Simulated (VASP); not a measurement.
## C: Born-charge calculation (part 2 of 2)

Continued. System: C (2 atoms in the cell). Method: Kohn-Sham DFT of a periodic cell, PBE, VASP PAW PBE potentials, recommended, no spin polarisation (VASP 6.6.1); cutoff 200 eV, 14×14×14 k-mesh, Gaussian smearing of 0.02 eV. The structure derives from an entry of the Crystallography Open Database.

Geometry of the input (Å; fractional positions):
```
-0.0000  1.6679  1.6679
1.6679  -0.0000  1.6679
1.6679  1.6679  0.0000
C  0.0000  0.0000  0.0000
C  0.2500  0.2500  0.2500
```

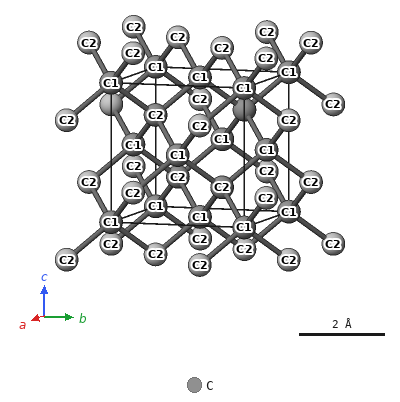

*The structure (ball-and-stick view of the cell 4 times as large as that of the calculation, set on its symmetry axes, seen slightly off an axis; neighbours outside the cell are drawn fainter; atoms are numbered from 1 in the order of the input).*

Parts of OUTCAR, continued
```
 k-point     5 :       0.2857    0.0000    0.0000
  band No.  band energies     occupation
      1      -9.1028      2.00000
      2       4.1003      2.00000
      3      10.9739      2.00000
      4      10.9740      2.00000
      5      22.5455      0.00000
      6      22.5455      0.00000
      7      23.5708      0.00000
      8      31.6746      0.00000

 [... the levels of 18 k-points are left out ...]

 k-point    24 :       0.2857    0.1429    0.0000
  band No.  band energies     occupation
      1      -9.3102      2.00000
      2       6.2821      2.00000
      3       9.3477      2.00000
      4      10.3737      2.00000
      5      19.9343      0.00000
      6      25.3997      0.00000
      7      25.5330      0.00000
      8      27.5082      0.00000

 [... further k-points ...]

  FORCE on cell =-STRESS in cart. coord.  units (eV):
  Direction    XX          YY          ZZ          XY          YZ          ZX
  --------------------------------------------------------------------------------------
  -------------------------------------------------------------------------------------
  Total       -0.4206571     -0.4206571     -0.4206571      0.0000000      0.0000000      0.0000000
  in kB      -72.6289739    -72.6289739    -72.6289739      0.0000000      0.0000000      0.0000000
  external PRESSURE =     -72.6289739 kB  Pullay stress =       0.0000000 kB

 VOLUME and BASIS-vectors are now :
 -----------------------------------------------------------------------------
  energy-cutoff  :      200.00
  volume of cell :        9.28
      direct lattice vectors                 reciprocal lattice vectors
     0.000000000  1.667885705  1.667885705    -0.299780733  0.299780733  0.299780733
     1.667885705  0.000000000  1.667885705     0.299780733 -0.299780733  0.299780733
     1.667885705  1.667885705  0.000000000     0.299780733  0.299780733 -0.299780733

 POSITION                                       TOTAL-FORCE (eV/Angst)
 -----------------------------------------------------------------------------------
      0.00000      0.00000      0.00000         0.000000      0.000000      0.000000
      0.83394      0.83394      0.83394        -0.000000     -0.000000     -0.000000
 -----------------------------------------------------------------------------------
    total drift:                                0.000000      0.000000      0.000000

  FREE ENERGIE OF THE ION-ELECTRON SYSTEM (eV)
  ---------------------------------------------------
  free  energy   TOTEN  =       -16.7031149968 eV

  energy  without entropy=      -16.7031149968  energy(sigma->0) =      -16.70311500

 HEAD OF MICROSCOPIC STATIC DIELECTRIC TENSOR (INDEPENDENT PARTICLE, excluding Hartree and local field effects)
 ------------------------------------------------------
           5.856310    -0.000000     0.000000
          -0.000000     5.856310    -0.000000
           0.000000    -0.000000     5.856310
 ------------------------------------------------------

 Free energy of the ion-electron system (eV)
  ---------------------------------------------------
  ---------------------------------------------------
  free energy    TOTEN  =        -0.12878450 eV

  energy without entropy =       -0.12878450

------------------------ aborting loop because EDIFF is reached ----------------------------------------

--------------------------------------- Ionic step        2  -------------------------------------------

------------------------ aborting loop because EDIFF is reached ----------------------------------------

--------------------------------------- Ionic step        3  -------------------------------------------

------------------------ aborting loop because EDIFF is reached ----------------------------------------

 PIEZOELECTRIC TENSOR FIELD DIRECTION 3  (e Angst)
 -----------------------------------------------------------------------------
    -0.00008  0.00000  0.00000           ( -0.00000  0.00000  0.00000)
     0.00000 -0.00008  0.00000           (  0.00000 -0.00000  0.00000)
     0.00000  0.00000 -0.00009           (  0.00000  0.00000 -0.00001)

 PIEZOELECTRIC TENSOR FIELD DIRECTION 3  (C/m^2)
 -----------------------------------------------------------------------------
    -0.00014  0.00000  0.00000
     0.00000 -0.00014  0.00000
     0.00000  0.00000 -0.00015

--------------------------------------- Ionic step        4  -------------------------------------------

 Free energy of the ion-electron system (eV)
  ---------------------------------------------------
  ---------------------------------------------------
  free energy    TOTEN  =        -0.10122046 eV

  energy without entropy =       -0.10122046

------------------------ aborting loop because EDIFF is reached ----------------------------------------

 INTERNAL STRAIN TENSOR  FOR ION    1  DIRECTION 1   (eV/Angst):
 -----------------------------------------------------------------------------
     0.00487  0.00000  0.00000
     0.00000 -0.00235 10.89691
     0.00000 10.89691 -0.00235

 MACROSCOPIC STATIC DIELECTRIC TENSOR (including local field effects in DFT)
 ------------------------------------------------------
           5.743539     0.000000    -0.000000
           0.000000     5.743539     0.000000
          -0.000000     0.000000     5.743539
 ------------------------------------------------------

 PIEZOELECTRIC TENSOR (including local field effects)  for field in x, y, z        (e  Angst)
          XX          YY          ZZ          XY          YZ          ZX
  --------------------------------------------------------------------------------
  x    -0.00000    -0.00000    -0.00000     0.00000     0.00000     0.00000
  y     0.00000     0.00000     0.00000     0.00000     0.00000     0.00000
  z     0.00000     0.00000     0.00000     0.00000     0.00000     0.00000

 PIEZOELECTRIC TENSOR (including local field effects)  for field in x, y, z        (C/m^2)
          XX          YY          ZZ          XY          YZ          ZX
  --------------------------------------------------------------------------------
  x    -0.00000    -0.00000    -0.00000     0.00000     0.00000     0.00000
  y     0.00000     0.00000     0.00000     0.00000     0.00000     0.00000
  z     0.00000     0.00000     0.00000     0.00000     0.00000     0.00000

 BORN EFFECTIVE CHARGES (including local field effects) (in |e|, cummulative output)
 ---------------------------------------------------------------------------------
 ion    1
    1     0.00000    -0.00000     0.00000
    2     0.00000    -0.00000    -0.00000
    3    -0.00000    -0.00000    -0.00000
 ion    2
    1    -0.00000     0.00000    -0.00000
    2    -0.00000     0.00000     0.00000
    3     0.00000     0.00000     0.00000

 INTERNAL STRAIN TENSOR FOR ION    2 for displacements in x,y,z  (eV/Angst):
          X           Y           Z          XY          YZ          ZX
  --------------------------------------------------------------------------------
  x    -0.00000     0.00000     0.00000     0.00000   -10.89691     0.00000
  y    -0.00000     0.00000    -0.00000     0.00000     0.00000   -10.89691
  z     0.00000     0.00000    -0.00000   -10.89691     0.00000     0.00000

 SECOND DERIVATIVES (NOT SYMMETRIZED)
 ------------------------------------
               1X          1Y          1Z          2X          2Y          2Z
  1X   -43.957662    0.000000    0.000000   43.957662    0.000000    0.000000
  1Y     0.000000  -43.957662    0.000000    0.000000   43.957662    0.000000
  1Z     0.000000    0.000000  -43.957662    0.000000    0.000000   43.957662
  2X    43.957662    0.000000    0.000000  -43.957662    0.000000    0.000000
  2Y     0.000000   43.957662    0.000000    0.000000  -43.957662    0.000000
  2Z     0.000000    0.000000   43.957662    0.000000    0.000000  -43.957662

 Eigenvectors and eigenvalues of the dynamical matrix
 ----------------------------------------------------

   1 f  =   42.295429 THz   265.750016 2PiTHz 1410.823639 cm-1   174.919759 meV
             X         Y         Z           dx          dy          dz
      0.000000  0.000000  0.000000     0.000000   -0.707107    0.000000
      0.833943  0.833943  0.833943     0.000000    0.707107    0.000000

   2 f  =   42.295429 THz   265.750016 2PiTHz 1410.823639 cm-1   174.919759 meV
             X         Y         Z           dx          dy          dz
      0.000000  0.000000  0.000000    -0.707107    0.000000    0.000000
      0.833943  0.833943  0.833943     0.707107    0.000000    0.000000

   3 f  =   42.295429 THz   265.750016 2PiTHz 1410.823639 cm-1   174.919759 meV
             X         Y         Z           dx          dy          dz
      0.000000  0.000000  0.000000     0.000000    0.000000   -0.707107
      0.833943  0.833943  0.833943     0.000000    0.000000    0.707107

   4 f  =    0.000000 THz     0.000000 2PiTHz    0.000000 cm-1     0.000000 meV
             X         Y         Z           dx          dy          dz
      0.000000  0.000000  0.000000     0.707107    0.000000    0.000000
      0.833943  0.833943  0.833943     0.707107    0.000000    0.000000

   5 f  =    0.000000 THz     0.000000 2PiTHz    0.000000 cm-1     0.000000 meV
             X         Y         Z           dx          dy          dz
      0.000000  0.000000  0.000000     0.000000    0.707107    0.000000
      0.833943  0.833943  0.833943     0.000000    0.707107    0.000000

   6 f  =    0.000000 THz     0.000000 2PiTHz    0.000000 cm-1     0.000000 meV
             X         Y         Z           dx          dy          dz
      0.000000  0.000000  0.000000     0.000000    0.000000    0.707107
      0.833943  0.833943  0.833943     0.000000    0.000000    0.707107

--------------------------------------------------------------------------------------------------------

 MACROSCOPIC STATIC DIELECTRIC TENSOR IONIC CONTRIBUTION
 ------------------------------------------------------
           0.000000     0.000000    -0.000000
           0.000000     0.000000     0.000000
          -0.000000     0.000000     0.000000
 ------------------------------------------------------

 ELASTIC MODULI CONTR FROM IONIC RELAXATION (kBar)
 Direction    XX          YY          ZZ          XY          YZ          ZX
 --------------------------------------------------------------------------------
 XX          -0.0000      0.0000      0.0000      0.0000     -0.0000     -0.0000
 YY           0.0000     -0.0000      0.0000      0.0000      0.0000      0.0000
 ZZ           0.0000      0.0000     -0.0000     -0.0000      0.0000     -0.0000
 XY           0.0000      0.0000     -0.0000   -466.3953      0.0000      0.0000
 YZ          -0.0000      0.0000      0.0000      0.0000   -466.3953      0.0000
 ZX          -0.0000      0.0000     -0.0000      0.0000      0.0000   -466.3953
 --------------------------------------------------------------------------------

 PIEZOELECTRIC TENSOR IONIC CONTR  for field in x, y, z        (C/m^2)
          XX          YY          ZZ          XY          YZ          ZX
  --------------------------------------------------------------------------------
  x     0.00000    -0.00000    -0.00000     0.00000     0.00000    -0.00000
  y    -0.00000     0.00000    -0.00000    -0.00000     0.00000    -0.00000
  z     0.00000     0.00000    -0.00000    -0.00000    -0.00000    -0.00000
```

CONTCAR
```
C
   1.00000000000000
     0.0000000000000000    1.6678857050000000    1.6678857050000000
     1.6678857050000000    0.0000000000000000    1.6678857050000000
     1.6678857050000000    1.6678857050000000    0.0000000000000000
  C
     2
Direct
     0.0000000000000000    0.0000000000000000    0.0000000000000000
     0.2500000000000000    0.2500000000000000    0.2500000000000000

  0.00000000E+00  0.00000000E+00  0.00000000E+00
  0.00000000E+00  0.00000000E+00  0.00000000E+00
```

Results in brief

```json
{"quantity": "outcome", "value": "converged"}
{"quantity": "space group (tolerance 0.01 Å)", "value": "Fd-3m (227)"}
{"quantity": "electrons treated", "value": "8"}
{"quantity": "Fermi energy of the self-consistent step", "value": "13.617 eV"}
{"quantity": "gap on the k-point mesh", "value": "4.24 eV"}
{"quantity": "ε∞ (xx, yy, zz)", "value": "5.74, 5.74, 5.74"}
{"quantity": "hardware", "value": "1 thread of Intel Xeon (Granite Rapids), 64 GiB of memory available, shared host"}
{"quantity": "wall time", "value": "12 s"}
{"quantity": "peak memory", "value": "0.13 GiB"}
```

Checking the settings:

A setting needs another look in the VASP run above. ENCUT = 200 eV lies below the default cutoff (ENMAX) of the C potential. An incomplete basis shows most in the stress, where it acts as a false pressure (Pulay stress), and so also in a relaxed cell. The usual choice for stresses is about 1.3 times the largest ENMAX.

So the calculation was run again with this line in the INCAR, and nothing else changed:

```
ENCUT = 520
```

|  | first run | second run |
| --- | --- | --- |
| gap on the k mesh (eV) | 4.24 | 4.60 |
| electronic dielectric constant, mean of the diagonal | 5.74 | 5.61 |
| highest mode of the calculated cell (cm⁻¹) | 1411 | 1578 |

With the change the highest mode rises by 167 cm⁻¹ (12 %) and the gap rises by 0.36 eV. As far as this setting goes, the second run's values are the better ones. The other settings and the input cell are as before, and weren't tested.

Both runs used VASP 6.6.1, the later one in a build with local bug fixes that don't change this comparison. The second took 49 s on one core of an Intel Xeon Platinum 8375C, on a shared host.

The calculation was launched with:

```sh
cat potpaw_PBE.64/C/POTCAR > POTCAR
mpirun -np 1 vasp_std > vasp.out
```
